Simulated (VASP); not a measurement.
# Potential calculation of HgTe (part 1 of 2)

HgTe (4 atoms in the cell), computed with Kohn-Sham DFT of a periodic cell, LDA, VASP PAW LDA potentials, recommended, no spin polarisation (VASP 6.6.1).

The structure was built on a prototype by a generator; it need not be a known phase.

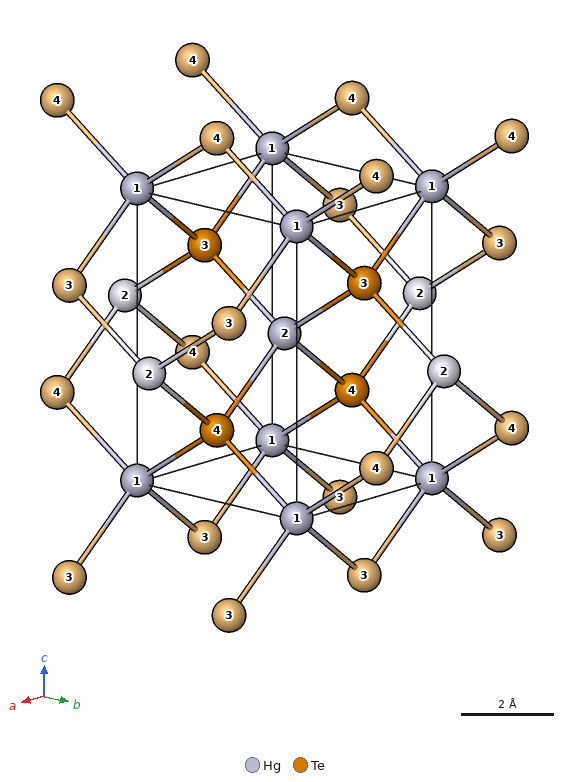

*The structure as given in the input (ball-and-stick view of the cell of the calculation, set on other vectors, seen at an oblique angle; neighbours outside the cell are drawn fainter; atoms are numbered from 1 in the order of the input).*

Near neighbours in the crystal (not all of them lie inside the picture): Hg has 4 Te at 2.81 Å; Te has 4 Hg at 2.81 Å.

Summary

```json
{"quantity": "outcome", "value": "converged"}
{"quantity": "space group (tolerance 0.01 Å)", "value": "Imm2 (44)"}
{"quantity": "electrons treated", "value": "36"}
{"quantity": "free energy", "value": "−9.7880 eV"}
{"quantity": "Fermi energy of the self-consistent step", "value": "2.835 eV"}
{"quantity": "gap on the k-point mesh", "value": "0.23 eV"}
{"quantity": "pressure", "value": "−2.84 GPa"}
{"quantity": "largest force (length of the vector)", "value": "0.005 eV/Å"}
{"quantity": "hardware", "value": "1 thread of Intel Xeon (Granite Rapids), 176 GiB of memory available, shared host"}
{"quantity": "wall time", "value": "3.2 s"}
{"quantity": "peak memory", "value": "0.13 GiB"}
```

Remarks

Spin–orbit coupling is left out, which matters for Hg.

INCAR
```
  PREC = Accurate
  ENCUT = 220
  EDIFF = 1E-6
  ISMEAR = 0
  SIGMA = 0.02
  LREAL = False
  LASPH = True
  NELM = 100
  ALGO = Fast
  ISIF = 2
  LWAVE = False
  LCHARG = True
  GGA = CA
  LVHAR = True
```

KPOINTS
```
Automatic mesh
0
Gamma
  3 2 3
```

POSCAR
```
HgTe                                    
1.0
    4.6715680614      0.0000000000      0.0000000000
    0.0000000000      6.6065949100      0.0000000000
    0.0000000000      0.0000000000      4.4214438013
  Hg              Te            
     2     2
Direct
     1.0000000000000000    0.9934705575832068    0.0000000000000000
     0.5000000000000000    0.4934705575832069    0.5000000000000000
     1.0000000000000000    0.2565294424167931    0.5000000000000000
     0.5000000000000000    0.7565294424167932    1.0000000000000000
```

Command:
```bash
cat potpaw_LDA.64/Hg/POTCAR potpaw_LDA.64/Te/POTCAR > POTCAR
mpirun -np 1 vasp_std > vasp.out
```

OSZICAR
```
N       E                     dE             d eps       ncg     rms          rms(c)
DAV:   1     0.141819064462E+03    0.14182E+03   -0.10286E+04   360   0.708E+02
DAV:   2    -0.421344968044E+01   -0.14603E+03   -0.14369E+03   412   0.210E+02
DAV:   3    -0.101927239895E+02   -0.59793E+01   -0.59627E+01   406   0.445E+01
DAV:   4    -0.102694591678E+02   -0.76735E-01   -0.76723E-01   458   0.477E+00
DAV:   5    -0.102699177533E+02   -0.45859E-03   -0.45858E-03   412   0.360E-01    0.102E+01
RMM:   6    -0.981898410012E+01    0.45093E+00   -0.13005E+00   352   0.684E+00    0.732E+00
RMM:   7    -0.979595212845E+01    0.23032E-01   -0.34634E-01   353   0.219E+00    0.232E+00
RMM:   8    -0.978822945773E+01    0.77227E-02   -0.36288E-02   363   0.124E+00    0.392E-01
RMM:   9    -0.978800792323E+01    0.22153E-03   -0.32150E-03   384   0.382E-01    0.113E-01
RMM:  10    -0.978801989251E+01   -0.11969E-04   -0.57445E-04   388   0.126E-01    0.402E-02
RMM:  11    -0.978802758809E+01   -0.76956E-05   -0.95223E-05   403   0.468E-02    0.319E-02
RMM:  12    -0.978802751646E+01    0.71628E-07   -0.11607E-05   391   0.234E-02    0.847E-03
RMM:  13    -0.978802784141E+01   -0.32495E-06   -0.25648E-06   248   0.861E-03
   1 F= -.97880278E+01 E0= -.97880278E+01  d E =-.355493E-17
```

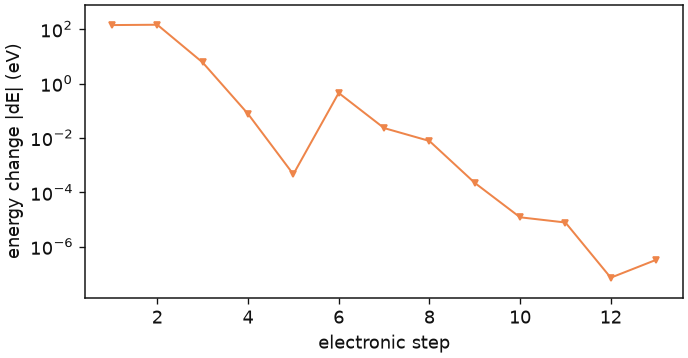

*Convergence of the self-consistent field: energy change |dE| against the electronic step.*

It takes 13 electronic steps. The density is held fixed in the first few steps, and dE rises again when its update begins.

Parts of OUTCAR
```
PREC = Accurate
   ENCUT = 220
   EDIFF = 1E-6
   ISMEAR = 0
   LREAL = False
   LASPH = True
   NELM = 100
   ISIF = 2
   GGA = CA

 ion  position               nearest neighbor table
   1  0.000  0.993  0.000-   4 2.81   4 2.81   3 2.81   3 2.81
   2  0.500  0.493  0.500-   3 2.81   3 2.81   4 2.81   4 2.81
   3  0.000  0.257  0.500-   2 2.81   2 2.81   1 2.81   1 2.81
   4  0.500  0.757  0.000-   1 2.81   1 2.81   2 2.81   2 2.81

  LATTYP: Found a simple orthorhombic cell.
 ALAT       =     4.4214438013
 B/A-ratio  =     1.0565707202
 C/A-ratio  =     1.4942166421

  Lattice vectors:

 A1 = (   0.0000000000,   0.0000000000,   4.4214438013)
 A2 = (   4.6715680614,   0.0000000000,   0.0000000000)
 A3 = (   0.0000000000,   6.6065949100,   0.0000000000)

Analysis of symmetry for initial positions (statically):
=====================================================================
 Subroutine PRICEL returns following result:

  LATTYP: Found a body centered orthorhombic cell.
 ALAT       =     4.4214438013
 B/A-ratio  =     1.0565707202
 C/A-ratio  =     1.4942166421

  Lattice vectors:

 A1 = (  -2.3357840307,  -3.3032974550,  -2.2107219006)
 A2 = (   2.3357840307,  -3.3032974550,   2.2107219006)
 A3 = (  -2.3357840307,   3.3032974550,   2.2107219006)

   2 primitive cells build up your supercell.

 Routine SETGRP: Setting up the symmetry group for a
 simple orthorhombic supercell.

 Subroutine GETGRP returns: Found  4 space group operations
 (whereof  4 operations were pure point group operations)
 out of a pool of  8 trial point group operations.

The static configuration has the point symmetry C_2v.

Analysis of symmetry for dynamics (positions and initial velocities):
=====================================================================
 Subroutine PRICEL returns following result:

  LATTYP: Found a body centered orthorhombic cell.
 ALAT       =     4.4214438013
 B/A-ratio  =     1.0565707202
 C/A-ratio  =     1.4942166421

  Lattice vectors:

 A1 = (  -2.3357840307,  -3.3032974550,  -2.2107219006)
 A2 = (   2.3357840307,  -3.3032974550,   2.2107219006)
 A3 = (  -2.3357840307,   3.3032974550,   2.2107219006)

   2 primitive cells build up your supercell.

 Routine SETGRP: Setting up the symmetry group for a
 simple orthorhombic supercell.

 Subroutine GETGRP returns: Found  4 space group operations
 (whereof  4 operations were pure point group operations)
 out of a pool of  8 trial point group operations.

The dynamic configuration has the point symmetry C_2v.

 Subroutine INISYM returns: Found  4 space group operations
 (whereof  4 operations are pure point group operations),
 and found     2 'primitive' translations

----------------------------------------------------------------------------------------

                                     Primitive cell

  volume of cell :      68.2299

  direct lattice vectors                    reciprocal lattice vectors
    -2.335784031 -3.303297455 -2.210721901    -0.214060886 -0.151363904  0.000000000
     2.335784031 -3.303297455  2.210721901     0.000000000 -0.151363904  0.226170465
    -2.335784031  3.303297455  2.210721901    -0.214060886  0.000000000  0.226170465

  length of vectors
     4.610309364  4.610309364  4.610309364     0.262169973  0.272147223  0.311408321

  position of ions in fractional coordinates (direct lattice)
     0.006529442  0.006529442  0.000000000
     0.743470558  0.243470558  0.500000000

  ion indices of the primitive-cell ions
   primitive index   ion index
                 1           1
                 2           4

----------------------------------------------------------------------------------------

 KPOINTS: Automatic mesh

Automatic generation of k-mesh.
 Grid dimensions read from file:
 generate k-points for:    3    2    3

 Generating k-lattice:

  Cartesian coordinates                     Fractional coordinates (reciprocal lattice)
     0.071353629  0.000000000  0.000000000     0.333333333  0.000000000  0.000000000
     0.000000000  0.075681952  0.000000000     0.000000000  0.500000000  0.000000000
     0.000000000  0.000000000  0.075390155     0.000000000  0.000000000  0.333333333

  Length of vectors
     0.071353629  0.075681952  0.075390155

  Shift w.r.t. Gamma in fractional coordinates (k-lattice)
     0.000000000  0.000000000  0.000000000

 Subroutine IBZKPT returns following result:
 ===========================================

 Found      8 irreducible k-points:

 Following reciprocal coordinates:
            Coordinates               Weight
  0.000000  0.000000  0.000000      1.000000
  0.333333  0.000000  0.000000      2.000000
  0.000000  0.500000  0.000000      1.000000
  0.333333  0.500000  0.000000      2.000000
  0.000000  0.000000  0.333333      2.000000
  0.333333  0.000000  0.333333      4.000000
  0.000000  0.500000  0.333333      2.000000
  0.333333  0.500000  0.333333      4.000000
   k-points           NKPTS =      8   k-points in BZ     NKDIM =      8   number of bands    NBANDS=     22
   number of dos      NEDOS =    301   number of ions     NIONS =      4
   total plane-waves  NPLWV =  18432
   dimension x,y,z NGX =    24 NGY =   32 NGZ =   24
   dimension x,y,z NGXF=    48 NGYF=   64 NGZF=   48
   ions per type =               2   2
   NGX,Y,Z   is equivalent  to a cutoff of   8.54,  8.05,  9.02 a.u.
   NGXF,Y,Z  is equivalent  to a cutoff of  17.08, 16.10, 18.05 a.u.
 SYSTEM =  unknown system
   PREC   = accura    normal or accurate (medium, high low for compatibility)
   ISTART =      0    job   : 0-new  1-cont  2-samecut
   ICHARG =      2    charge: 1-file 2-atom 10-const
   ISPIN  =      1    spin polarized calculation?
   LNONCOLLINEAR =      F non collinear calculations
   LSORBIT =      F    spin-orbit coupling
   LASPH  =      T    aspherical Exc in radial PAW
   ENCUT  =  220.0 eV  16.17 Ry    4.02 a.u.   5.65  7.99  5.35*2*pi/ulx,y,z
   NELM   =    100;   NELMIN=  2; NELMDL= -5     # of ELM steps
   EDIFF  = 0.1E-05   stopping-criterion for ELM
   LREAL  =      F    real-space projection
   EDIFFG = 0.1E-04   stopping-criterion for IOM
   NSW    =      0    number of steps for IOM
   IBRION =     -1    ionic relax: 0-MD 1-quasi-New 2-CG
   NFREE  =      0    steps in history (QN), initial steepest desc. (CG)
   ISIF   =      2    stress and relaxation
   ISYM   =      2    0-nonsym 1-usesym 2-fastsym
   POTIM  = 0.5000    time-step for ionic-motion
   TEBEG  =    0.0;   TEEND  =   0.0 temperature during run
   PSTRESS=    0.0 pullay stress
   NELECT =      36.0000    total number of electrons
   NUPDOWN=      -1.0000    fix difference up-down
   EMIN   =  10.00;   EMAX   =-10.00  energy-range for DOS
   EFERMI =   0.00;   METHOD = LEGACY
   ISMEAR =     0;   SIGMA  =   0.02  broadening in eV -4-tet -1-fermi 0-gaus
   EFERMI_NEDOS =   21; number of points for ismear=-14 and -15
   IALGO  =     68    algorithm
   IMIX   =      4    mixing-type and parameters
     AMIX     =   0.40;   BMIX     =  1.00
     AMIX_MAG =   1.60;   BMIX_MAG =  1.00
  volume/ion in A,a.u.               =      34.11       230.22
  Fermi-wavevector in a.u.,A,eV,Ry     =   1.049963  1.984143 14.999378  1.102423
  Thomas-Fermi vector in A             =   2.184947
   LORBIT       =      0    0 simple, 1 ext, 2 COOP (PROOUT), +10 PAW based schemes
   GGA     = CA    functional components
   LHFCALC =     F    Hartree Fock is set to
   AEXX    =    0.0000 exact exchange contribution
   IVDW    =     0    specifies the selected vdW correction
   LEPSILON=     F    determine dielectric tensor
```

(Continued in part 2 of 2.)

Refining the calculation:

There is a fault in the input of the VASP run above. ENCUT = 220 eV lies below the default cutoff (ENMAX) of the Hg potential. An incomplete basis shows most in the stress, where it acts as a false pressure (Pulay stress), and so also in a relaxed cell. The usual choice for stresses is about 1.3 times the largest ENMAX.

The run was repeated with this line in the INCAR, and nothing else changed:

```
ENCUT = 310
```

|  | first run | second run |
| --- | --- | --- |
| pressure (GPa) | -2.84 | -0.70 |
| gap on the k mesh (eV) | 0.23 | 0.23 |

With the change the pressure rises by 2.14 GPa. As far as this setting goes, the second run's values are the better ones. The other settings and the input cell are as before, and weren't tested.

Both runs used VASP 6.6.1, the later one in a build with local bug fixes that don't change this comparison. The second took 6 s on one core of an Intel Xeon 6975P-C, on a shared host.
